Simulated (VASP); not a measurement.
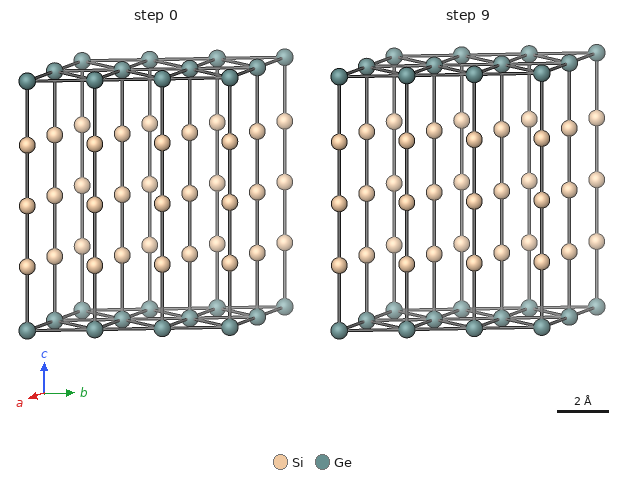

The structure of crystalline Si₃Ge (a generated structure, set up in P6/mmm) before (left) and after (right) a relaxation, at one scale.

Style: ball-and-stick. Shown: the cell of the calculation, repeated 2 × 3 × 1 with one cell outlined, slightly off an axis.

The run lets cell and atoms move.

Level of theory: Kohn-Sham DFT of a periodic cell, RPBE, VASP PAW PBE potentials, recommended in VASP.

Input
```
  PREC = Accurate
  ENCUT = 600
  EDIFF = 1E-6
  ISMEAR = 0
  SIGMA = 0.05
  LREAL = False
  LASPH = True
  NELM = 60
  ALGO = Normal
  ISIF = 3
  LWAVE = False
  LCHARG = False
  GGA = RP
  IBRION = 2
  NSW = 60
  EDIFFG = -0.01
```

Run as
```bash
cat potpaw_PBE.64/Si/POTCAR potpaw_PBE.64/Ge_d/POTCAR > POTCAR
mpirun -np 1 vasp_std > vasp.out
```

Q: What changed between the two?

A: Over 9 geometry steps the energy falls by 4.9 meV per atom. Largest force component: 0.00034 eV/Å at the start, 0.0034 eV/Å at the end. Pressure: 1.69 GPa at the start and −0.01 GPa at the end. The largest moves relative to the cell, 0.005 Å, are those of Si atoms. Ge stays in place. The volume changes by +1.8 %, with a = b unchanged at 2.715 Å, c 10.111 → 10.293 Å (+1.8 %). Near-neighbour distances that change, for instance: Ge–Si 2.593 → 2.644 Å, Si–Si 2.463 → 2.502 Å. The space group stays P6/mmm (No. 191). It ran on 1 thread of Intel(R) Xeon(R) Platinum 8259CL CPU @ 2.50GHz (Skylake/Cascade Lake) (shared host).

The RPBE cell relaxation behind this (4 atoms in its input) needed 2.5 min of wall time on one MPI rank of Intel Xeon Platinum 8259CL (Skylake/Cascade Lake). The machine was shared with other jobs, which can slow a run.

A closer look at the VASP input:

The output of the VASP run above holds a warning:

```
Your highest band is occupied at some k-points! Unless you are
performing a calculation for an insulator or semiconductor, without
unoccupied bands, you have included TOO FEW BANDS!! Please increase
the parameter NBANDS in file INCAR to ensure that the highest band
is unoccupied at all k-points. It is always recommended to include
a few unoccupied bands to accelerate the convergence of
molecular-dynamics runs (even for insulators or semiconductors),
since the presence of unoccupied bands improves wavefunction
prediction and helps to suppress 'band-crossings'.
```

With 17 bands the highest one wasn't always empty. A run without an empty band can't tell whether further states should be occupied, and if they should, its results are off.

The run was repeated with this line in the INCAR, all else as before:

```
NBANDS = 24
```

The warning no longer appears.

|  | first run | second run |
| --- | --- | --- |
| relaxed length of the first cell vector (Å) | 2.715 | 2.715 |
| relaxed length of the third cell vector (Å) | 10.293 | 10.291 |

Here the values hardly move, which could only be known by checking.

Both runs used VASP 6.6.1, the later one in a build with local bug fixes. The second took 176 s on one core of an Intel Xeon 6975P-C, on a shared host.
